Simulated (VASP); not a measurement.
## AlB₃P₄: geometry relaxation (part 3 of 4)

The same run, continued: AlB₃P₄ (8 atoms in the cell); Kohn-Sham DFT of a periodic cell, PBE, VASP PAW PBE potentials, recommended, no spin polarisation (VASP 6.6.1); cutoff 520 eV, 7×7×3 k-mesh, Gaussian smearing of 0.15 eV. The structure was built on a prototype by a generator; it need not be a known phase.

Geometry of the input (Å; fractional positions):
```
3.2846  -0.0221  -0.0061
-0.0221  3.3622  0.0049
-0.0180  0.0143  9.8879
Al 0.0371  0.0003  0.9962
B  0.5183  0.5026  0.7171
B  0.9564  0.9657  0.5030
B  0.4827  0.5142  0.2891
P  0.9552  0.4719  0.6188
P  0.5026  0.9701  0.3942
P  0.9814  0.4357  0.1578
P  0.5138  0.9750  0.8307
```

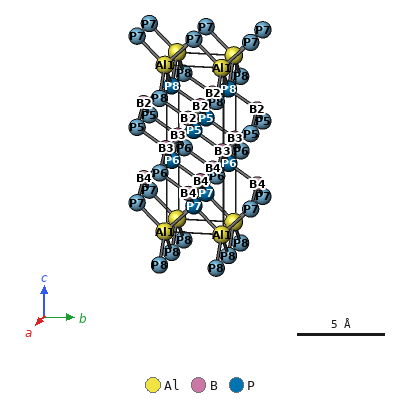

*The geometry at step 6, counting from 0 (ball-and-stick view of the cell of the calculation, seen slightly off an axis; neighbours outside the cell are drawn fainter; atoms are numbered from 1 in the order of the input).*

Parts of OUTCAR, continued:
```
 -----------------------------------------------------------------------------
  energy-cutoff  :      520.00
  volume of cell :      109.87
      direct lattice vectors                 reciprocal lattice vectors
     3.344731720 -0.001203490 -0.000839466     0.298977727  0.000152145  0.000122796
    -0.001700486  3.342248968 -0.000814659     0.000107678  0.299199808  0.000083314
    -0.004035162 -0.002735197  9.827976511     0.000025546  0.000024814  0.101750362

 POSITION                                       TOTAL-FORCE (eV/Angst)
 -----------------------------------------------------------------------------------
      3.33102      3.26859      0.00572        -0.008166     -0.004596     -0.000450
      1.65053      1.60001      7.15558        -0.021786      0.002581     -0.014807
      3.31641      3.27731      4.92274         0.002468     -0.022299     -0.029335
      1.64066      1.59752      2.68754         0.005874      0.011848      0.005352
      3.31965      1.60676      6.03729        -0.009084     -0.034216      0.017705
      1.64290      3.27030      3.80630        -0.000231      0.016894     -0.003768
      3.31257      1.59738      1.58648         0.037161      0.002773      0.025508
      1.65499      3.26900      8.25417        -0.006236      0.027015     -0.000206
 -----------------------------------------------------------------------------------
    total drift:                               -0.017664     -0.001552      0.008835

  FREE ENERGIE OF THE ION-ELECTRON SYSTEM (eV)
  ---------------------------------------------------
  free  energy   TOTEN  =       -47.7612137038 eV

  energy  without entropy=      -47.7609004390  energy(sigma->0) =      -47.76105707

--------------------------------------- Ionic step       19  -------------------------------------------

 number of electron      32.0000000 magnetization

 Free energy of the ion-electron system (eV)
  ---------------------------------------------------
  ext. energy  EPLUGINS =         0.00000000
  ---------------------------------------------------
  free energy    TOTEN  =       -47.76154774 eV

  energy without entropy =      -47.76123813  energy(sigma->0) =      -47.76139294

 E-fermi :   7.5102     XC(G=0): -10.3835

 val. band max:        7.2768455822   @ k =   0.0000   0.0000   0.0000
 cond. band min:       7.7652730905   @ k =   0.4286   0.4286   0.0000
 fundamental gap:      0.4884275084
 Fermi energy:         7.5101757893

 k-point     1 :       0.0000    0.0000    0.0000
  band No.  band energies     occupation
      1      -7.9298      2.00000
      2      -6.7892      2.00000
      3      -5.8810      2.00000
      4      -3.6193      2.00000
      5      -1.1497      2.00000
      6       2.6968      2.00000
      7       2.7127      2.00000
      8       2.7165      2.00000
      9       3.0455      2.00000
     10       3.7131      2.00000
     11       3.7190      2.00000
     12       5.0013      2.00000
     13       5.0033      2.00000
     14       6.5643      2.00000
     15       7.2736      1.97429
     16       7.2768      1.97218
     17       7.8672      0.00076
     18       7.8866      0.00039
     19       8.6618      0.00000
     20       8.7395      0.00000
     21      10.1007      0.00000

 k-point     2 :       0.1429    0.0000   -0.0000
  band No.  band energies     occupation
      1      -7.7085      2.00000
      2      -6.5846      2.00000
      3      -5.6875      2.00000
      4      -3.5663      2.00000
      5      -1.0129      2.00000
      6       1.4642      2.00000
      7       1.7239      2.00000
      8       2.6438      2.00000
      9       2.8907      2.00000
     10       3.8502      2.00000
     11       3.8929      2.00000
     12       4.3480      2.00000
     13       5.0734      2.00000
     14       5.6624      2.00000
     15       6.1409      2.00000
     16       7.2173      1.99425
     17       8.2339      0.00000
     18       8.9772      0.00000
     19       9.3915      0.00000
     20       9.8507      0.00000
     21      10.2672      0.00000

 k-point     3 :       0.2857    0.0000    0.0000
  band No.  band energies     occupation
      1      -7.0580      2.00000
      2      -6.0064      2.00000
      3      -5.1750      2.00000
      4      -3.7264      2.00000
      5      -0.8049      2.00000
      6      -0.1348      2.00000
      7       0.3230      2.00000
      8       1.2638      2.00000
      9       3.3729      2.00000
     10       3.3979      2.00000
     11       4.0328      2.00000
     12       4.2002      2.00000
     13       4.5072      2.00000
     14       4.9633      2.00000
     15       5.1468      2.00000
     16       7.0562      1.99998
     17       8.8293      0.00000
     18       9.6552      0.00000
     19       9.8693      0.00000
     20      10.3255      0.00000
     21      10.9636      0.00000

 k-point     4 :       0.4286   -0.0000    0.0000
  band No.  band energies     occupation
      1      -6.0384      2.00000
      2      -5.2753      2.00000
      3      -4.8725      2.00000
      4      -4.4426      2.00000
      5      -1.4236      2.00000
      6      -1.0886      2.00000
      7       0.0393      2.00000
      8       1.3743      2.00000
      9       1.6941      2.00000
     10       2.7222      2.00000
     11       4.1289      2.00000
     12       4.5415      2.00000
     13       4.8427      2.00000
     14       4.8873      2.00000
     15       5.0653      2.00000
     16       6.9463      2.00000
     17       8.9570      0.00000
     18       9.4060      0.00000
     19      10.0605      0.00000
     20      10.4176      0.00000
     21      10.6804      0.00000

 k-point     5 :       0.0000    0.1429    0.0000
  band No.  band energies     occupation
      1      -7.7086      2.00000
      2      -6.5848      2.00000
      3      -5.6878      2.00000
      4      -3.5669      2.00000
      5      -1.0131      2.00000
      6       1.4631      2.00000
      7       1.7182      2.00000
      8       2.6442      2.00000
      9       2.8945      2.00000
     10       3.8559      2.00000
     11       3.8884      2.00000
     12       4.3527      2.00000
     13       5.0747      2.00000
     14       5.6610      2.00000
     15       6.1398      2.00000
     16       7.2196      1.99384
     17       8.2367      0.00000
     18       8.9826      0.00000
     19       9.3907      0.00000
     20       9.8437      0.00000
     21      10.2657      0.00000

 [... the levels of 18 k-points are left out ...]

 k-point    24 :      -0.2857    0.4286    0.0000
  band No.  band energies     occupation
      1      -5.2152      2.00000
      2      -4.5163      2.00000
      3      -4.1058      2.00000
      4      -3.8146      2.00000
      5      -0.9998      2.00000
      6      -0.7883      2.00000
      7      -0.1822      2.00000
      8       1.0714      2.00000
      9       1.6463      2.00000
     10       2.1199      2.00000
     11       2.1836      2.00000
     12       2.7068      2.00000
     13       3.0937      2.00000
     14       3.6796      2.00000
     15       3.8113      2.00000
     16       4.2269      2.00000
     17       8.3012      0.00000
     18       9.3740      0.00000
     19       9.7783      0.00000
     20      10.3468      0.00000
     21      10.4474      0.00000

 [... further k-points ...]

------------------------ aborting loop because EDIFF is reached ----------------------------------------

  FORCE on cell =-STRESS in cart. coord.  units (eV):
  Direction    XX          YY          ZZ          XY          YZ          ZX
  --------------------------------------------------------------------------------------
  -------------------------------------------------------------------------------------
  Total        0.0147228     -0.0442349     -0.0217440      0.0035409     -0.0034419      0.0298158
  in kB        0.2144825     -0.6444142     -0.3167666      0.0515843     -0.0501419      0.4343559
  external PRESSURE =      -0.2488995 kB  Pullay stress =       0.0000000 kB

 VOLUME and BASIS-vectors are now :
 -----------------------------------------------------------------------------
  energy-cutoff  :      520.00
  volume of cell :      109.98
      direct lattice vectors                 reciprocal lattice vectors
     3.343972740 -0.000320912 -0.001372461     0.299045577  0.000073029  0.000170305
    -0.000816855  3.345029986 -0.000051448     0.000028696  0.298950989  0.000015039
    -0.005599239 -0.000494075  9.832140070     0.000041744  0.000001574  0.101707281

 POSITION                                       TOTAL-FORCE (eV/Angst)
 -----------------------------------------------------------------------------------
      3.32851      3.27213      0.00613         0.007989      0.008925     -0.000576
      1.64815      1.60387      7.15807        -0.002272      0.003191     -0.003411
      3.31663      3.28052      4.92351        -0.004568     -0.017575      0.011851
      1.64176      1.60082      2.69034         0.015918      0.011046     -0.011506
      3.31881      1.60837      6.03996        -0.021702     -0.016128     -0.009186
      1.64346      3.27489      3.80891         0.003385      0.007036     -0.017861
      3.31447      1.60056      1.58767         0.016575     -0.007407      0.014790
      1.65208      3.27503      8.25712        -0.015324      0.010912      0.015897
 -----------------------------------------------------------------------------------
    total drift:                               -0.001979      0.003301      0.006417

  FREE ENERGIE OF THE ION-ELECTRON SYSTEM (eV)
  ---------------------------------------------------
  free  energy   TOTEN  =       -47.7615477450 eV

  energy  without entropy=      -47.7612381311  energy(sigma->0) =      -47.76139294

 reached required accuracy - stopping structural energy minimisation
```

CONTCAR:
```
AlB3P4
   1.00000000000000
     3.3439727399239536   -0.0003209121471246   -0.0013724614666787
    -0.0008168547570044    3.3450299862890720   -0.0000514475593711
    -0.0055992390543573   -0.0004940752594090    9.8321400700730344
  Al              B               P
     1     3     4
Direct
     0.9956174803248516    0.9783021517433707    0.0007679244359574
     0.4942091006528088    0.4796342504528679    0.7280992173787056
     0.9929028012962764    0.9808832721714322    0.5009007215325929
     0.4915374654680887    0.4786548095361345    0.2736980593484990
     0.9936221902411860    0.4810092335222816    0.6144494831355793
     0.4923568703983334    0.9791348693979811    0.3874675004854762
     0.9915659690357607    0.4786079782361906    0.1616179747182603
     0.4956938825826994    0.9792461149397435    0.8398835189649331

  0.00000000E+00  0.00000000E+00  0.00000000E+00
  0.00000000E+00  0.00000000E+00  0.00000000E+00
  0.00000000E+00  0.00000000E+00  0.00000000E+00
  0.00000000E+00  0.00000000E+00  0.00000000E+00
  0.00000000E+00  0.00000000E+00  0.00000000E+00
  0.00000000E+00  0.00000000E+00  0.00000000E+00
  0.00000000E+00  0.00000000E+00  0.00000000E+00
  0.00000000E+00  0.00000000E+00  0.00000000E+00
```

Trajectory as extended XYZ (Å, eV, eV/Å), 19 frames, from step=0 to step=18:
```
8
Lattice="3.2846 -0.0221 -0.0061 -0.0221 3.3622 0.0049 -0.0180 0.0143 9.8879" Properties=species:S:1:pos:R:3:forces:R:3 step=0 energy=-46.20005
Al    0.1040    0.0146    9.8505   -0.6648  -1.9998  -0.2749
B     1.6784    1.6885    7.0900   -4.0985  -1.0667   2.9258
B     3.1109    3.2329    4.9724    2.2133   0.1155   1.2013
B     1.5689    1.7222    2.8579    0.0015  -2.9498  -2.7758
P     3.1160    1.5744    6.1150    4.0561  -0.0963  -3.0502
P     1.6222    3.2563    3.8992   -2.4103   2.2549  -0.3737
P     3.2109    1.4454    1.5563    0.2534   2.6932   2.0657
P     1.6511    3.2785    8.2158    0.6494   1.0491   0.2819
8
Lattice="3.4163 -0.0240 -0.0493 -0.0249 3.3595 0.0684 -0.1473 0.2000 10.0324" Properties=species:S:1:pos:R:3:forces:R:3 step=1 energy=-46.82798
Al   -0.0779    3.4624   10.0464   -0.0764   0.3013   0.7441
B     1.4451    1.7707    7.3479    1.4008   0.2958  -1.0932
B     3.2795    3.3285    5.1226   -0.1961   1.1149  -1.9424
B     1.5955    1.6289    2.7729    0.0682   1.1808   0.1132
P    -0.0504    1.7028    6.0905   -1.3312  -0.4134   2.4195
P     1.5389    0.0748    3.9130    0.8988  -1.4671  -0.1146
P     3.3299    1.6034    1.6678   -0.2136  -0.2656  -1.0536
P     1.6411    3.4800    8.3899   -0.5506  -0.7467   0.9271
8
Lattice="3.3530 -0.0231 -0.0286 -0.0236 3.3608 0.0379 -0.0852 0.1108 9.9630" Properties=species:S:1:pos:R:3:forces:R:3 step=2 energy=-47.45771
Al   -0.0014    3.4212    9.9543   -0.3920  -0.5861   0.4908
B     1.5550    1.7319    7.2248    0.3832  -0.6602  -0.2937
B     3.1993    3.2829    5.0503    0.6217   0.5284  -0.7068
B     1.5831    1.6732    2.8127    0.0173  -0.3560  -0.8469
P     3.2480    1.6280    6.0756   -0.3427   0.0172   0.9233
P     1.5650    3.3487    3.9426   -0.3417  -0.0574  -0.4341
P     3.2726    1.5279    1.6151    0.0911   0.8347   0.0697
P     1.6461    3.3833    8.3065   -0.0369   0.2792   0.7977
8
Lattice="3.3324 -0.0119 -0.0081 -0.0123 3.3334 0.0149 -0.0253 0.0435 9.8187" Properties=species:S:1:pos:R:3:forces:R:3 step=3 energy=-47.66509
Al    0.0492    3.2945    9.8088   -0.3246  -0.0501   0.4863
B     1.5951    1.6425    7.1172    0.3332   0.0092   0.2286
B     3.2555    3.2568    4.9491   -0.1914   0.0960  -0.1963
B     1.5960    1.6200    2.7241   -0.0055   0.1450  -0.1492
P     3.2700    1.5853    6.0252   -0.2235   0.2805   0.0587
P     1.5657    3.3066    3.8528    0.4724  -0.3533  -0.3747
P     3.2723    1.5615    1.6115    0.0207   0.1520  -0.4017
P     1.6974    3.3219    8.2097   -0.0813  -0.2792   0.3481
8
Lattice="3.3307 -0.0110 -0.0065 -0.0114 3.3312 0.0130 -0.0204 0.0380 9.8070" Properties=species:S:1:pos:R:3:forces:R:3 step=4 energy=-47.66629
Al    0.0533    3.2843    9.7970   -0.3194  -0.0031   0.4866
B     1.5984    1.6352    7.1085    0.3257   0.0630   0.2707
B     3.2601    3.2547    4.9409   -0.2674   0.0645  -0.1464
B     1.5970    1.6157    2.7169   -0.0111   0.1821  -0.0905
P     3.2718    1.5818    6.0211   -0.2090   0.2995  -0.0106
P     1.5658    3.3032    3.8455    0.5521  -0.3777  -0.3795
P     3.2723    1.5643    1.6112    0.0177   0.0937  -0.4412
P     1.7015    3.3169    8.2019   -0.0886  -0.3220   0.3108
8
Lattice="3.3452 -0.0019 -0.0018 -0.0024 3.3367 -0.0087 -0.0068 -0.0259 9.8175" Properties=species:S:1:pos:R:3:forces:R:3 step=5 energy=-47.72619
Al    0.0644    3.2445   -0.0051   -0.1666   0.0677  -0.0239
B     1.6344    1.5917    7.1195   -0.0133  -0.0392   0.2767
B     3.2858    3.2449    4.9174   -0.0274  -0.0243  -0.0700
B     1.6118    1.6076    2.6973    0.0638  -0.0906  -0.1116
P     3.2895    1.5675    6.0275    0.1303   0.2053  -0.1285
P     1.6063    3.2727    3.8093    0.1710  -0.0492  -0.1228
P     3.2949    1.5796    1.5899    0.0108   0.0085  -0.0615
P     1.7256    3.2628    8.2131   -0.1685  -0.0782   0.2417
8
Lattice="3.3483 0.0000 -0.0008 -0.0005 3.3379 -0.0132 -0.0040 -0.0392 9.8197" Properties=species:S:1:pos:R:3:forces:R:3 step=6 energy=-47.72824
Al    0.0625    3.2442   -0.0041   -0.1382   0.0834  -0.1309
B     1.6420    1.5827    7.1218   -0.0802  -0.0572   0.2773
B     3.2911    3.2428    4.9125    0.0195  -0.0385  -0.0572
B     1.6149    1.6059    2.6932    0.0780  -0.1455  -0.1242
P     3.2932    1.5645    6.0288    0.1988   0.1880  -0.1567
P     1.6148    3.2663    3.8018    0.1054   0.0149  -0.0733
P     3.2996    1.5828    1.5855    0.0037  -0.0128   0.0280
P     1.7306    3.2515    8.2155   -0.1869  -0.0324   0.2371
8
Lattice="3.3455 0.0023 -0.0042 0.0018 3.3477 -0.0054 -0.0138 -0.0161 9.8328" Properties=species:S:1:pos:R:3:forces:R:3 step=7 energy=-47.74348
Al    0.0541    3.2560    0.0034   -0.0939   0.1360   0.0133
B     1.6342    1.6017    7.1489    0.0214   0.0184   0.0744
B     3.2856    3.2663    4.9181    0.1618   0.1182  -0.0371
B     1.6155    1.6119    2.6901    0.0875  -0.0570  -0.0279
P     3.2926    1.5973    6.0315    0.0704  -0.0344   0.0579
P     1.6211    3.2832    3.8048   -0.0544  -0.0348  -0.0484
P     3.2970    1.5961    1.5855    0.0088  -0.0785  -0.0343
P     1.7137    3.2777    8.2484   -0.2017  -0.0678   0.0021
8
Lattice="3.3448 0.0028 -0.0049 0.0023 3.3499 -0.0036 -0.0160 -0.0110 9.8358" Properties=species:S:1:pos:R:3:forces:R:3 step=8 energy=-47.74404
Al    0.0523    3.2586    0.0050   -0.0873   0.1465   0.0443
B     1.6325    1.6059    7.1550    0.0423   0.0344   0.0313
B     3.2844    3.2714    4.9193    0.1949   0.1511  -0.0358
B     1.6156    1.6132    2.6894    0.0913  -0.0397  -0.0095
P     3.2925    1.6046    6.0321    0.0458  -0.0814   0.1060
P     1.6225    3.2870    3.8054   -0.0921  -0.0420  -0.0424
P     3.2964    1.5991    1.5854    0.0127  -0.0948  -0.0479
P     1.7100    3.2835    8.2557   -0.2075  -0.0740  -0.0460
8
Lattice="3.3413 0.0023 -0.0037 0.0018 3.3461 -0.0005 -0.0123 -0.0019 9.8285" Properties=species:S:1:pos:R:3:forces:R:3 step=9 energy=-47.75174
Al    0.0429    3.2630    0.0101   -0.1234   0.0353   0.0258
B     1.6351    1.6106    7.1601    0.0347  -0.0188  -0.0682
B     3.2917    3.2791    4.9159    0.0629   0.0535   0.0135
B     1.6206    1.6090    2.6851    0.0165  -0.0210  -0.0075
P     3.2964    1.6092    6.0328    0.0349  -0.0230   0.0782
P     1.6214    3.2833    3.8006    0.0391  -0.0167   0.0181
P     3.2942    1.5948    1.5835    0.0545   0.0016   0.0042
P     1.6966    3.2819    8.2580   -0.1191  -0.0109  -0.0641
8
Lattice="3.3399 0.0021 -0.0032 0.0016 3.3445 0.0008 -0.0108 0.0020 9.8255" Properties=species:S:1:pos:R:3:forces:R:3 step=10 energy=-47.75257
Al    0.0389    3.2648    0.0123   -0.1506  -0.0072   0.0136
B     1.6362    1.6125    7.1623    0.0314  -0.0444  -0.1129
B     3.2947    3.2823    4.9144    0.0050   0.0104   0.0376
B     1.6227    1.6072    2.6833   -0.0176  -0.0140  -0.0073
P     3.2980    1.6111    6.0331    0.0237  -0.0029   0.0630
P     1.6209    3.2817    3.7986    0.0947  -0.0076   0.0460
P     3.2932    1.5931    1.5827    0.0771   0.0446   0.0302
P     1.6909    3.2813    8.2590   -0.0637   0.0212  -0.0701
8
Lattice="3.3444 0.0006 -0.0050 0.0001 3.3444 0.0015 -0.0163 0.0040 9.8316" Properties=species:S:1:pos:R:3:forces:R:3 step=11 energy=-47.75586
Al    0.0260    3.2676    0.0145   -0.0961  -0.0193  -0.0683
B     1.6360    1.6109    7.1636    0.0236  -0.0182  -0.0541
B     3.2990    3.2852    4.9166    0.0077  -0.0435   0.0555
B     1.6242    1.6044    2.6822    0.0363   0.0051   0.0344
P     3.3018    1.6111    6.0397    0.0114   0.0192  -0.0542
P     1.6243    3.2799    3.8009    0.0573  -0.0012   0.0469
P     3.3005    1.5928    1.5824    0.0307   0.0503   0.0394
P     1.6780    3.2811    8.2621   -0.0708   0.0075   0.0004
8
Lattice="3.3473 -0.0003 -0.0062 -0.0008 3.3443 0.0019 -0.0198 0.0052 9.8354" Properties=species:S:1:pos:R:3:forces:R:3 step=12 energy=-47.75643
Al    0.0180    3.2692    0.0158   -0.0593  -0.0287  -0.1159
B     1.6360    1.6099    7.1644    0.0226  -0.0059  -0.0156
B     3.3017    3.2870    4.9179    0.0128  -0.0773   0.0665
B     1.6251    1.6026    2.6816    0.0710   0.0130   0.0577
P     3.3041    1.6111    6.0437    0.0016   0.0341  -0.1180
P     1.6264    3.2788    3.8023    0.0303   0.0083   0.0476
P     3.3050    1.5926    1.5821   -0.0128   0.0541   0.0429
P     1.6701    3.2809    8.2641   -0.0661   0.0022   0.0347
```

(Continued in part 4 of 4.)

Time and hardware: the PBE cell relaxation behind this (8 atoms in its input) needed 2.7 min of wall time on 2 MPI ranks of Intel Xeon 6975P-C (Granite Rapids). Command: `mpirun -np 2 vasp_std > vasp.out`. The host was shared with other jobs, which can slow a run.

Refining the calculation:

There is a warning in the output of the VASP run above:

```
You have a (more or less) 'small supercell' and for smaller cells
it is recommended to use the reciprocal-space projection scheme!
The real-space optimization is not efficient for small cells and it
is also less accurate ...
Therefore, set LREAL=.FALSE. in the INCAR file.
```

LREAL = Auto evaluates the projectors on a real-space grid. That approximation is meant to save time in large cells, and LREAL = .FALSE. avoids its error.

So the calculation was run again with this line in the INCAR, all else as before:

```
LREAL = .FALSE.
```

The warning no longer appears.

|  | first run | second run |
| --- | --- | --- |
| energy per atom, σ → 0 (eV) | -5.9702 | -5.9700 |
| relaxed volume per atom (Å³) | 13.75 | 13.75 |

Here the values hardly move, which could only be known by checking.

Both runs used VASP 6.6.1, the later one in a build with local bug fixes. The second took 259 s on one core of an Intel Xeon 6975P-C, on a shared host.
